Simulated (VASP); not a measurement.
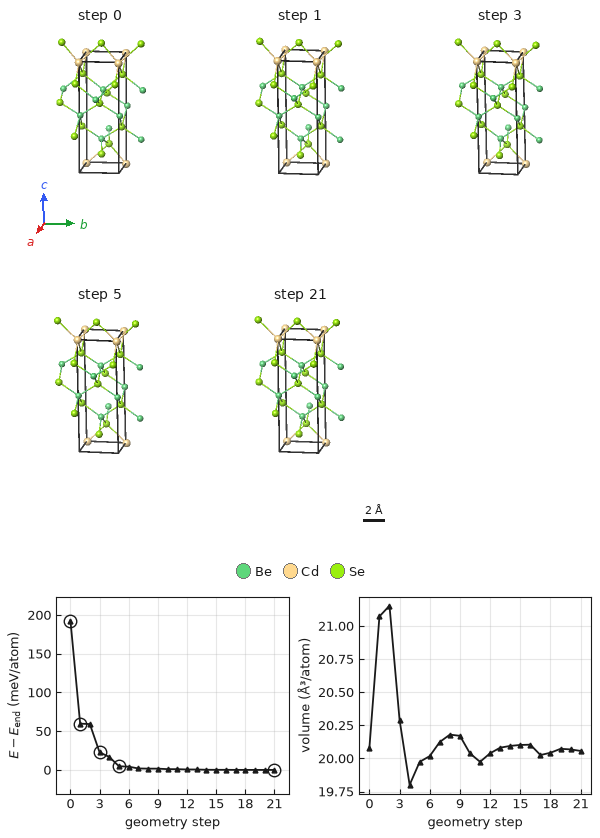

Frames of a relaxation of crystalline Be3CdSe4 (a generated structure, set up in P1), marked on the history of the run. A ball-and-stick model of the cell of the calculation, seen slightly off an axis.

The run lets cell and atoms move.

Computed with VASP 6.6.1, Kohn-Sham DFT of a periodic cell, PBE, VASP PAW PBE potentials, recommended.

Input
```
PREC     = Normal         # precision mode
ENCUT    = 520            # plane-wave cutoff, eV
EDIFF    = 1E-5           # SCF threshold, eV
ISMEAR   = 0              # smearing method
SIGMA    = 0.05           # smearing width, eV
LREAL    = Auto         
LASPH    = T              # aspherical terms in the spheres
NELM     = 80             # most SCF steps
ALGO     = Fast           # electronic algorithm
ISIF     = 3              # what is computed and relaxed
LWAVE    = F              # write WAVECAR
LCHARG   = F              # write CHGCAR
GGA      = PE             # functional
IBRION   = 2              # ionic algorithm
NSW      = 110            # ionic steps
EDIFFG   = -0.03          # ionic threshold
ISYM     = 0
```

Command:
```bash
cat potpaw_PBE.64/Be/POTCAR potpaw_PBE.64/Cd/POTCAR potpaw_PBE.64/Se/POTCAR > POTCAR
mpirun -np 1 vasp_std > vasp.out
```

> Describe the path.

The energy falls by 193 meV per atom in 21 geometry steps. The largest force component goes from 2.9 to 0.02 eV/Å. Pressure: 2.75 GPa at the start and 0.01 GPa at the end. A Se atom moves most relative to the cell: 0.27 Å roughly along [−1 −3 −1]. Largest moves by element: Se 0.27 Å, Be 0.21 Å, Cd 0.12 Å. The volume changes by −0.1 %, with a 3.796 → 3.791 Å (−0.1 %), b 3.849 → 3.790 Å (−1.5 %), c 10.999 → 11.166 Å (+1.5 %), α 88.4° → 90.0°, β 89.4° → 89.9°, γ 90.6° → 90.0°. Among the contacts that change: Cd–Se 3.043 → 2.637 Å, Se–Se 3.342 → 3.657 Å, Be–Se 1.971 → 2.279 Å, Be–Se 2.577 → 2.275 Å. Among the angles between lasting bonds that change: Se–Be–Se 129.6° → 112.5°, Be–Se–Be 129.6° → 112.5°, Se–Be–Se 92.7° → 107.5°. The space group stays P1 (No. 1). From step 0 to 1: a Be atom moves most (0.17 Å), volume +5.0 %, energy −133 meV per atom. From step 1 to 3: a Se atom moves most (0.08 Å), volume −3.7 %, energy −37.0 meV per atom. From step 3 to 5: a Se atom moves most (0.08 Å), volume −1.6 %, energy −18.0 meV per atom. From step 5 to 21: a Be atom moves most (0.10 Å), volume +0.4 %, energy −4.8 meV per atom.

```json
{"step": "0", "E − E(0), meV/atom": "0.00", "largest force component, eV/Å": "2.8841", "pressure, GPa": "2.75", "volume, Å³/atom": "20.076"}
{"step": "1", "E − E(0), meV/atom": "-132.99", "largest force component, eV/Å": "1.1860", "pressure, GPa": "-2.38", "volume, Å³/atom": "21.072"}
{"step": "2", "E − E(0), meV/atom": "-133.54", "largest force component, eV/Å": "1.1884", "pressure, GPa": "-2.57", "volume, Å³/atom": "21.153"}
{"step": "3", "E − E(0), meV/atom": "-170.00", "largest force component, eV/Å": "0.7216", "pressure, GPa": "-0.53", "volume, Å³/atom": "20.293"}
{"step": "4", "E − E(0), meV/atom": "-176.01", "largest force component, eV/Å": "0.4603", "pressure, GPa": "1.04", "volume, Å³/atom": "19.801"}
{"step": "5", "E − E(0), meV/atom": "-188.01", "largest force component, eV/Å": "0.2247", "pressure, GPa": "0.33", "volume, Å³/atom": "19.974"}
{"step": "6", "E − E(0), meV/atom": "-188.55", "largest force component, eV/Å": "0.2831", "pressure, GPa": "0.21", "volume, Å³/atom": "20.018"}
{"step": "7", "E − E(0), meV/atom": "-190.84", "largest force component, eV/Å": "0.1538", "pressure, GPa": "-0.18", "volume, Å³/atom": "20.125"}
{"step": "8", "E − E(0), meV/atom": "-191.08", "largest force component, eV/Å": "0.1473", "pressure, GPa": "-0.37", "volume, Å³/atom": "20.180"}
{"step": "9", "E − E(0), meV/atom": "-191.09", "largest force component, eV/Å": "0.1483", "pressure, GPa": "-0.34", "volume, Å³/atom": "20.171"}
{"step": "10", "E − E(0), meV/atom": "-191.72", "largest force component, eV/Å": "0.1061", "pressure, GPa": "0.06", "volume, Å³/atom": "20.038"}
{"step": "11", "E − E(0), meV/atom": "-191.77", "largest force component, eV/Å": "0.0878", "pressure, GPa": "0.30", "volume, Å³/atom": "19.975"}
{"step": "12", "E − E(0), meV/atom": "-192.14", "largest force component, eV/Å": "0.0689", "pressure, GPa": "0.08", "volume, Å³/atom": "20.039"}
{"step": "13", "E − E(0), meV/atom": "-192.19", "largest force component, eV/Å": "0.0840", "pressure, GPa": "-0.06", "volume, Å³/atom": "20.081"}
{"step": "14", "E − E(0), meV/atom": "-192.54", "largest force component, eV/Å": "0.0491", "pressure, GPa": "-0.10", "volume, Å³/atom": "20.095"}
{"step": "15", "E − E(0), meV/atom": "-192.61", "largest force component, eV/Å": "0.0553", "pressure, GPa": "-0.13", "volume, Å³/atom": "20.102"}
{"step": "16", "E − E(0), meV/atom": "-192.61", "largest force component, eV/Å": "0.0622", "pressure, GPa": "-0.12", "volume, Å³/atom": "20.104"}
{"step": "17", "E − E(0), meV/atom": "-192.69", "largest force component, eV/Å": "0.0350", "pressure, GPa": "0.13", "volume, Å³/atom": "20.026"}
{"step": "18", "E − E(0), meV/atom": "-192.70", "largest force component, eV/Å": "0.0244", "pressure, GPa": "0.11", "volume, Å³/atom": "20.043"}
{"step": "19", "E − E(0), meV/atom": "-192.74", "largest force component, eV/Å": "0.0366", "pressure, GPa": "-0.03", "volume, Å³/atom": "20.073"}
{"step": "20", "E − E(0), meV/atom": "-192.74", "largest force component, eV/Å": "0.0345", "pressure, GPa": "-0.05", "volume, Å³/atom": "20.068"}
{"step": "21", "E − E(0), meV/atom": "-192.77", "largest force component, eV/Å": "0.0198", "pressure, GPa": "0.01", "volume, Å³/atom": "20.057"}
```

Run time: the PBE cell relaxation behind this (8 atoms in its input) needed 7.3 min (wall time) on one MPI rank of Intel Xeon Platinum 8488C (Sapphire Rapids). The host was shared with other jobs.

Refining the calculation:

The output of the VASP run above holds a warning:

```
You have a (more or less) 'small supercell' and for smaller cells
it is recommended to use the reciprocal-space projection scheme!
The real-space optimization is not efficient for small cells and it
is also less accurate ...
Therefore, set LREAL=.FALSE. in the INCAR file.
```

LREAL = Auto evaluates the projectors on a real-space grid. That approximation is meant to save time in large cells, and LREAL = .FALSE. avoids its error.

The run was repeated with this line in the INCAR, and nothing else changed:

```
LREAL = .FALSE.
```

The warning no longer appears.

|  | first run | second run |
| --- | --- | --- |
| relaxed volume per atom (Å³) | 20.06 | 20.08 |
| relaxed length of the first cell vector (Å) | 3.791 | 3.793 |
| relaxed length of the second cell vector (Å) | 3.790 | 3.792 |
| relaxed length of the third cell vector (Å) | 11.166 | 11.167 |

Here the values hardly move, which could only be known by checking.

Both runs used VASP 6.6.1, the later one in a build with local bug fixes. The second took 6.4 min on one core of an Intel Xeon 6975P-C, on a shared host.
